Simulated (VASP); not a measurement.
SiC: geometry relaxation (part 2 of 3)

Continued. System: SiC (4 atoms in the cell). Method: Kohn-Sham DFT of a periodic cell, PBE, VASP PAW PBE potentials, recommended, no spin polarisation (VASP 6.6.1); cutoff 350 eV, 12×12×6 k-mesh, Gaussian smearing of 0.02 eV. The structure derives from an entry of the Crystallography Open Database.

Geometry of the input (Å; fractional positions):
```
3.0760  0.0000  0.0000
-1.5380  2.6639  0.0000
0.0000  0.0000  5.0480
Si 0.3333  0.6667  0.0000
Si 0.6667  0.3333  0.5000
C  0.3333  0.6667  0.3850
C  0.6667  0.3333  0.8850
```

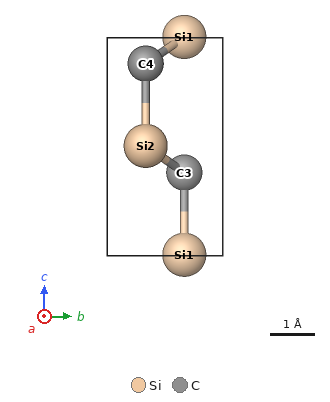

**Figure 1.** The geometry at step 2, counting from 0 (ball-and-stick view of the cell of the calculation, along the a axis; atoms are numbered from 1 in the order of the input).

## Parts of OUTCAR, continued
```
 -----------------------------------------------------------------------------------
     -0.00000      1.77593      0.00000        -0.000000     -0.000000      0.747002
      1.53800      0.88796      2.52400         0.000000      0.000000      0.747002
     -0.00000      1.77593      1.94348         0.000000      0.000000     -0.747002
      1.53800      0.88796      4.46748        -0.000000     -0.000000     -0.747002
 -----------------------------------------------------------------------------------
    total drift:                               -0.000004      0.000002     -0.000204

  FREE ENERGIE OF THE ION-ELECTRON SYSTEM (eV)
  ---------------------------------------------------
  free  energy   TOTEN  =       -30.0804040554 eV

  energy  without entropy=      -30.0804040554  energy(sigma->0) =      -30.08040406

--------------------------------------- Ionic step        2  -------------------------------------------

 number of electron      15.9999998 magnetization

------------------------ aborting loop because EDIFF is reached ----------------------------------------

  FORCE on cell =-STRESS in cart. coord.  units (eV):
  Direction    XX          YY          ZZ          XY          YZ          ZX
  --------------------------------------------------------------------------------------
  -------------------------------------------------------------------------------------
  Total       -1.1166880     -1.1166880      2.0351355      0.0000000      0.0000000     -0.0000000
  in kB      -43.1830875    -43.1830874     78.7000754      0.0000000      0.0000000     -0.0000000
  external PRESSURE =      -2.5553665 kB  Pullay stress =       0.0000000 kB

 VOLUME and BASIS-vectors are now :
 -----------------------------------------------------------------------------
  energy-cutoff  :      350.00
  volume of cell :       41.43
      direct lattice vectors                 reciprocal lattice vectors
     3.092940989  0.000000000  0.000000000     0.323316870  0.186667082  0.000000000
    -1.546470495  2.678565467  0.000000000     0.000000000  0.373334164  0.000000000
     0.000000000  0.000000000  5.000976970     0.000000000  0.000000000  0.199960929

 POSITION                                       TOTAL-FORCE (eV/Angst)
 -----------------------------------------------------------------------------------
     -0.00000      1.78571      0.03570        -0.000000     -0.000000     -0.664889
      1.54647      0.89286      2.53619        -0.000000      0.000000     -0.664889
     -0.00000      1.78571      1.88967         0.000000      0.000000      0.664889
      1.54647      0.89286      4.39016        -0.000000      0.000000      0.664889
 -----------------------------------------------------------------------------------
    total drift:                               -0.000005      0.000002     -0.000225

  FREE ENERGIE OF THE ION-ELECTRON SYSTEM (eV)
  ---------------------------------------------------
  free  energy   TOTEN  =       -30.0843750895 eV

  energy  without entropy=      -30.0843750895  energy(sigma->0) =      -30.08437509

--------------------------------------- Ionic step        3  -------------------------------------------

 number of electron      16.0000000 magnetization

------------------------ aborting loop because EDIFF is reached ----------------------------------------

  FORCE on cell =-STRESS in cart. coord.  units (eV):
  Direction    XX          YY          ZZ          XY          YZ          ZX
  --------------------------------------------------------------------------------------
  -------------------------------------------------------------------------------------
  Total       -0.3948315     -0.3948315      0.5325013      0.0000000      0.0000000     -0.0000000
  in kB      -15.2797627    -15.2797627     20.6075091      0.0000000      0.0000000     -0.0000000
  external PRESSURE =      -3.3173387 kB  Pullay stress =       0.0000000 kB

 VOLUME and BASIS-vectors are now :
 -----------------------------------------------------------------------------
  energy-cutoff  :      350.00
  volume of cell :       41.40
      direct lattice vectors                 reciprocal lattice vectors
     3.084999391  0.000000000  0.000000000     0.324149173  0.187147612  0.000000000
    -1.542499695  2.671687841  0.000000000     0.000000000  0.374295224  0.000000000
     0.000000000  0.000000000  5.023020430     0.000000000  0.000000000  0.199083403

 POSITION                                       TOTAL-FORCE (eV/Angst)
 -----------------------------------------------------------------------------------
     -0.00000      1.78113      0.01889        -0.000000     -0.000000      0.070508
      1.54250      0.89056      2.53040         0.000000     -0.000000      0.070508
     -0.00000      1.78113      1.91497        -0.000000      0.000000     -0.070508
      1.54250      0.89056      4.42648         0.000000     -0.000000     -0.070508
 -----------------------------------------------------------------------------------
    total drift:                               -0.000004      0.000002     -0.000641

  FREE ENERGIE OF THE ION-ELECTRON SYSTEM (eV)
  ---------------------------------------------------
  free  energy   TOTEN  =       -30.1131800419 eV

  energy  without entropy=      -30.1131800419  energy(sigma->0) =      -30.11318004

--------------------------------------- Ionic step        4  -------------------------------------------

 number of electron      16.0000000 magnetization

------------------------ aborting loop because EDIFF is reached ----------------------------------------

  FORCE on cell =-STRESS in cart. coord.  units (eV):
  Direction    XX          YY          ZZ          XY          YZ          ZX
  --------------------------------------------------------------------------------------
  -------------------------------------------------------------------------------------
  Total        0.1471107      0.1471107     -0.0240912      0.0000000      0.0000000      0.0000000
  in kB        5.7087664      5.7087664     -0.9348810      0.0000000      0.0000000      0.0000000
  external PRESSURE =       3.4942173 kB  Pullay stress =       0.0000000 kB

 VOLUME and BASIS-vectors are now :
 -----------------------------------------------------------------------------
  energy-cutoff  :      350.00
  volume of cell :       41.29
      direct lattice vectors                 reciprocal lattice vectors
     3.072621706  0.000000000 -0.000000000     0.325454968  0.187901514  0.000000000
    -1.536310853  2.660968451  0.000000000    -0.000000000  0.375803027  0.000000000
     0.000000000  0.000000000  5.049678973     0.000000000  0.000000000  0.198032391

 POSITION                                       TOTAL-FORCE (eV/Angst)
 -----------------------------------------------------------------------------------
     -0.00000      1.77398      0.02408        -0.000000      0.000000     -0.018374
      1.53631      0.88699      2.54892        -0.000000      0.000000     -0.018374
     -0.00000      1.77398      1.92004         0.000000     -0.000000      0.018374
      1.53631      0.88699      4.44488         0.000000      0.000000      0.018374
 -----------------------------------------------------------------------------------
    total drift:                               -0.000004      0.000002      0.000224

  FREE ENERGIE OF THE ION-ELECTRON SYSTEM (eV)
  ---------------------------------------------------
  free  energy   TOTEN  =       -30.1160796521 eV

  energy  without entropy=      -30.1160796521  energy(sigma->0) =      -30.11607965

--------------------------------------- Ionic step        5  -------------------------------------------

 number of electron      16.0000000 magnetization

------------------------ aborting loop because EDIFF is reached ----------------------------------------

  FORCE on cell =-STRESS in cart. coord.  units (eV):
  Direction    XX          YY          ZZ          XY          YZ          ZX
  --------------------------------------------------------------------------------------
  -------------------------------------------------------------------------------------
  Total        0.0475963      0.0475963      0.0789579      0.0000000     -0.0000000      0.0000000
  in kB        1.8460859      1.8460859      3.0624913      0.0000000     -0.0000000      0.0000000
  external PRESSURE =       2.2515544 kB  Pullay stress =       0.0000000 kB

 VOLUME and BASIS-vectors are now :
 -----------------------------------------------------------------------------
  energy-cutoff  :      350.00
  volume of cell :       41.31
      direct lattice vectors                 reciprocal lattice vectors
     3.074872483  0.000000000 -0.000000000     0.325216738  0.187763972  0.000000000
    -1.537436242  2.662917682  0.000000000    -0.000000000  0.375527943  0.000000000
     0.000000000  0.000000000  5.044831342     0.000000000  0.000000000  0.198222682

 POSITION                                       TOTAL-FORCE (eV/Angst)
 -----------------------------------------------------------------------------------
     -0.00000      1.77528      0.02314        -0.000000      0.000000     -0.002063
      1.53744      0.88764      2.54556         0.000000      0.000000     -0.002063
     -0.00000      1.77528      1.91912        -0.000000      0.000000      0.002063
      1.53744      0.88764      4.44153         0.000000     -0.000000      0.002063
 -----------------------------------------------------------------------------------
    total drift:                               -0.000004      0.000002      0.000144

  FREE ENERGIE OF THE ION-ELECTRON SYSTEM (eV)
  ---------------------------------------------------
  free  energy   TOTEN  =       -30.1162325491 eV

  energy  without entropy=      -30.1162325491  energy(sigma->0) =      -30.11623255

--------------------------------------- Ionic step        6  -------------------------------------------

 number of electron      16.0000000 magnetization

------------------------ aborting loop because EDIFF is reached ----------------------------------------

  FORCE on cell =-STRESS in cart. coord.  units (eV):
  Direction    XX          YY          ZZ          XY          YZ          ZX
  --------------------------------------------------------------------------------------
  -------------------------------------------------------------------------------------
  Total       -0.0403328     -0.0403328     -0.0756488      0.0000000      0.0000000      0.0000000
  in kB       -1.5615496     -1.5615496     -2.9288649      0.0000000      0.0000000      0.0000000
  external PRESSURE =      -2.0173214 kB  Pullay stress =       0.0000000 kB

 VOLUME and BASIS-vectors are now :
 -----------------------------------------------------------------------------
  energy-cutoff  :      350.00
  volume of cell :       41.38
      direct lattice vectors                 reciprocal lattice vectors
     3.076260657  0.000000000 -0.000000000     0.325069983  0.187679242  0.000000000
    -1.538130329  2.664119876  0.000000000    -0.000000000  0.375358485  0.000000000
     0.000000000 -0.000000000  5.049359336     0.000000000  0.000000000  0.198044927

 POSITION                                       TOTAL-FORCE (eV/Angst)
 -----------------------------------------------------------------------------------
     -0.00000      1.77608      0.02314         0.000000     -0.000000      0.002924
      1.53813      0.88804      2.54782         0.000000     -0.000000      0.002924
     -0.00000      1.77608      1.92087        -0.000000      0.000000     -0.002924
      1.53813      0.88804      4.44554        -0.000000      0.000000     -0.002924
 -----------------------------------------------------------------------------------
    total drift:                               -0.000004      0.000002      0.000013

  FREE ENERGIE OF THE ION-ELECTRON SYSTEM (eV)
  ---------------------------------------------------
  free  energy   TOTEN  =       -30.1162343538 eV

  energy  without entropy=      -30.1162343538  energy(sigma->0) =      -30.11623435

--------------------------------------- Ionic step        7  -------------------------------------------

 number of electron      16.0000000 magnetization

 Free energy of the ion-electron system (eV)
  ---------------------------------------------------
  ext. energy  EPLUGINS =         0.00000000
  ---------------------------------------------------
  free energy    TOTEN  =       -30.11626055 eV

  energy without entropy =      -30.11626055  energy(sigma->0) =      -30.11626055

 E-fermi :   8.3458     XC(G=0): -11.3520

 val. band max:        8.2629518886   @ k =   0.0000   0.0000   0.0000
 cond. band min:      10.5469200683   @ k =   0.3333   0.3333   0.0000
 fundamental gap:      2.2839681797
 Fermi energy:         8.3457976457

 k-point     1 :       0.0000    0.0000    0.0000
  band No.  band energies     occupation
      1      -7.3165      2.00000
      2      -3.7529      2.00000
      3      -0.4342      2.00000
      4       6.9496      2.00000
      5       6.9496      2.00000
      6       8.1561      2.00000
      7       8.2630      2.00000
      8       8.2630      2.00000
      9      13.0673      0.00000
     10      14.4638      0.00000
     11      14.9367      0.00000
     12      14.9367      0.00000

 k-point     2 :       0.0833   -0.0000    0.0000
  band No.  band energies     occupation
      1      -7.1960      2.00000
      2      -3.6502      2.00000
      3      -0.3239      2.00000
      4       6.2633      2.00000
      5       6.7400      2.00000
      6       7.8063      2.00000
      7       8.0805      2.00000
      8       8.2006      2.00000
      9      13.4791      0.00000
     10      14.4622      0.00000
     11      14.9528      0.00000
     12      15.1876      0.00000

 k-point     3 :       0.1667   -0.0000    0.0000
  band No.  band energies     occupation
      1      -6.8377      2.00000
      2      -3.3511      2.00000
      3      -0.0005      2.00000
      4       4.7724      2.00000
      5       6.2591      2.00000
      6       6.6881      2.00000
      7       7.7957      2.00000
      8       7.9813      2.00000
      9      13.1442      0.00000
     10      15.0346      0.00000
     11      15.3809      0.00000
     12      15.5863      0.00000

 k-point     4 :       0.2500    0.0000    0.0000
  band No.  band energies     occupation
      1      -6.2528      2.00000
      2      -2.8928      2.00000
      3       0.4901      2.00000
      4       3.1502      2.00000
      5       5.3004      2.00000
      6       5.7414      2.00000
      7       7.2519      2.00000
      8       7.6669      2.00000
      9      12.3214      0.00000
     10      14.1215      0.00000
     11      15.5168      0.00000
     12      15.9286      0.00000

 k-point     5 :       0.3333    0.0000    0.0000
  band No.  band energies     occupation
      1      -5.4694      2.00000
      2      -2.3982      2.00000
      3       0.8241      2.00000
      4       2.0455      2.00000
      5       3.8899      2.00000
      6       5.3131      2.00000
      7       6.4305      2.00000
      8       7.3613      2.00000
      9      11.6390      0.00000
     10      13.1792      0.00000
     11      15.4680      0.00000
     12      15.7219      0.00000

 [... the levels of 18 k-points are left out ...]

 k-point    24 :       0.3333    0.0000    0.1667
  band No.  band energies     occupation
      1      -5.3414      2.00000
      2      -2.7894      2.00000
      3       0.9332      2.00000
      4       2.6220      2.00000
      5       3.4810      2.00000
      6       5.4135      2.00000
      7       6.6614      2.00000
      8       7.1671      2.00000
      9      11.6581      0.00000
     10      12.7599      0.00000
     11      15.1070      0.00000
     12      16.1170      0.00000

 [... further k-points ...]

------------------------ aborting loop because EDIFF is reached ----------------------------------------

  FORCE on cell =-STRESS in cart. coord.  units (eV):
  Direction    XX          YY          ZZ          XY          YZ          ZX
  --------------------------------------------------------------------------------------
  -------------------------------------------------------------------------------------
  Total        0.0031543      0.0031543     -0.0005517      0.0000000      0.0000000      0.0000000
  in kB        0.1222334      0.1222334     -0.0213806      0.0000000      0.0000000      0.0000000
  external PRESSURE =       0.0743621 kB  Pullay stress =       0.0000000 kB

 VOLUME and BASIS-vectors are now :
 -----------------------------------------------------------------------------
  energy-cutoff  :      350.00
  volume of cell :       41.35
      direct lattice vectors                 reciprocal lattice vectors
     3.075568765  0.000000000 -0.000000000     0.325143112  0.187721464  0.000000000
    -1.537784382  2.663520679  0.000000000    -0.000000000  0.375442927  0.000000000
     0.000000000 -0.000000000  5.047102498     0.000000000  0.000000000  0.198133484

 POSITION                                       TOTAL-FORCE (eV/Angst)
 -----------------------------------------------------------------------------------
     -0.00000      1.77568      0.02314        -0.000000     -0.000000      0.000520
      1.53778      0.88784      2.54669         0.000000     -0.000000      0.000520
     -0.00000      1.77568      1.91999         0.000000     -0.000000     -0.000520
      1.53778      0.88784      4.44355        -0.000000      0.000000     -0.000520
 -----------------------------------------------------------------------------------
    total drift:                               -0.000004      0.000002     -0.000047

  FREE ENERGIE OF THE ION-ELECTRON SYSTEM (eV)
  ---------------------------------------------------
  free  energy   TOTEN  =       -30.1162605459 eV

  energy  without entropy=      -30.1162605459  energy(sigma->0) =      -30.11626055

 reached required accuracy - stopping structural energy minimisation
```

## CONTCAR
```
SiC
   1.00000000000000
     3.0755687648256385    0.0000000000000000   -0.0000000000000000
    -1.5377843824128192    2.6635206793849813    0.0000000000000000
     0.0000000000000000   -0.0000000000000000    5.0471024975180203
  Si              C
     2     2
Direct
     0.3333333300000021    0.6666666699999979    0.0045847618099729
     0.6666666699999979    0.3333333300000021    0.5045847618099730
     0.3333333300000021    0.6666666699999979    0.3804152381900252
     0.6666666699999979    0.3333333300000021    0.8804152381900250

  0.00000000E+00  0.00000000E+00  0.00000000E+00
  0.00000000E+00  0.00000000E+00  0.00000000E+00
  0.00000000E+00  0.00000000E+00  0.00000000E+00
  0.00000000E+00  0.00000000E+00  0.00000000E+00
```

## Trajectory as extended XYZ (Å, eV, eV/Å), 7 frames, from step=0 to step=6
```
4
Lattice="3.0760 0.0000 0.0000 -1.5380 2.6639 0.0000 0.0000 0.0000 5.0480" Properties=species:S:1:pos:R:3:forces:R:3 step=0 energy=-30.08040
Si    0.0000    1.7759    0.0000    0.0000   0.0000   0.7470
Si    1.5380    0.8880    2.5240    0.0000   0.0000   0.7470
C     0.0000    1.7759    1.9435    0.0000   0.0000  -0.7470
C     1.5380    0.8880    4.4675    0.0000   0.0000  -0.7470
4
Lattice="3.0929 0.0000 0.0000 -1.5465 2.6786 0.0000 0.0000 0.0000 5.0010" Properties=species:S:1:pos:R:3:forces:R:3 step=1 energy=-30.08438
Si    0.0000    1.7857    0.0357    0.0000   0.0000  -0.6649
Si    1.5465    0.8929    2.5362    0.0000   0.0000  -0.6649
C     0.0000    1.7857    1.8897    0.0000   0.0000   0.6649
C     1.5465    0.8929    4.3902    0.0000   0.0000   0.6649
4
Lattice="3.0850 0.0000 0.0000 -1.5425 2.6717 0.0000 0.0000 0.0000 5.0230" Properties=species:S:1:pos:R:3:forces:R:3 step=2 energy=-30.11318
Si    0.0000    1.7811    0.0189    0.0000   0.0000   0.0705
Si    1.5425    0.8906    2.5304    0.0000   0.0000   0.0705
C     0.0000    1.7811    1.9150    0.0000   0.0000  -0.0705
C     1.5425    0.8906    4.4265    0.0000   0.0000  -0.0705
4
Lattice="3.0726 0.0000 -0.0000 -1.5363 2.6610 0.0000 0.0000 0.0000 5.0497" Properties=species:S:1:pos:R:3:forces:R:3 step=3 energy=-30.11608
Si    0.0000    1.7740    0.0241    0.0000   0.0000  -0.0184
Si    1.5363    0.8870    2.5489    0.0000   0.0000  -0.0184
C     0.0000    1.7740    1.9200    0.0000   0.0000   0.0184
C     1.5363    0.8870    4.4449    0.0000   0.0000   0.0184
```

(Continued in part 3 of 3.)

The PBE cell relaxation behind this (4 atoms in its input) needed 71 s on one MPI rank of AMD EPYC 7R13 (Zen 3). The command was `mpirun -np 1 vasp_std > vasp.out`. The host was shared, so the time is rough.

Refining the calculation:

There is a fault in the input of the VASP run above. ENCUT = 350 eV lies below the default cutoff (ENMAX) of the C potential. An incomplete basis shows most in the stress, where it acts as a false pressure (Pulay stress), and so also in a relaxed cell. The usual choice for stresses is about 1.3 times the largest ENMAX.

So the calculation was run again with this line in the INCAR, and nothing else changed:

```
ENCUT = 520
```

|  | first run | second run |
| --- | --- | --- |
| relaxed volume per atom (Å³) | 10.34 | 10.50 |
| relaxed length of the first cell vector (Å) | 3.076 | 3.092 |
| relaxed length of the third cell vector (Å) | 5.047 | 5.074 |

With the change the relaxed volume per atom grows by 0.16 Å³ (1.5 %). As far as this setting goes, the second run's values are the better ones. The other settings and the input cell are as before, and weren't tested.

Both runs used VASP 6.6.1, the later one in a build with local bug fixes that don't change this comparison. The second took 62 s on one core of an Intel Xeon 6975P-C, on a shared host.
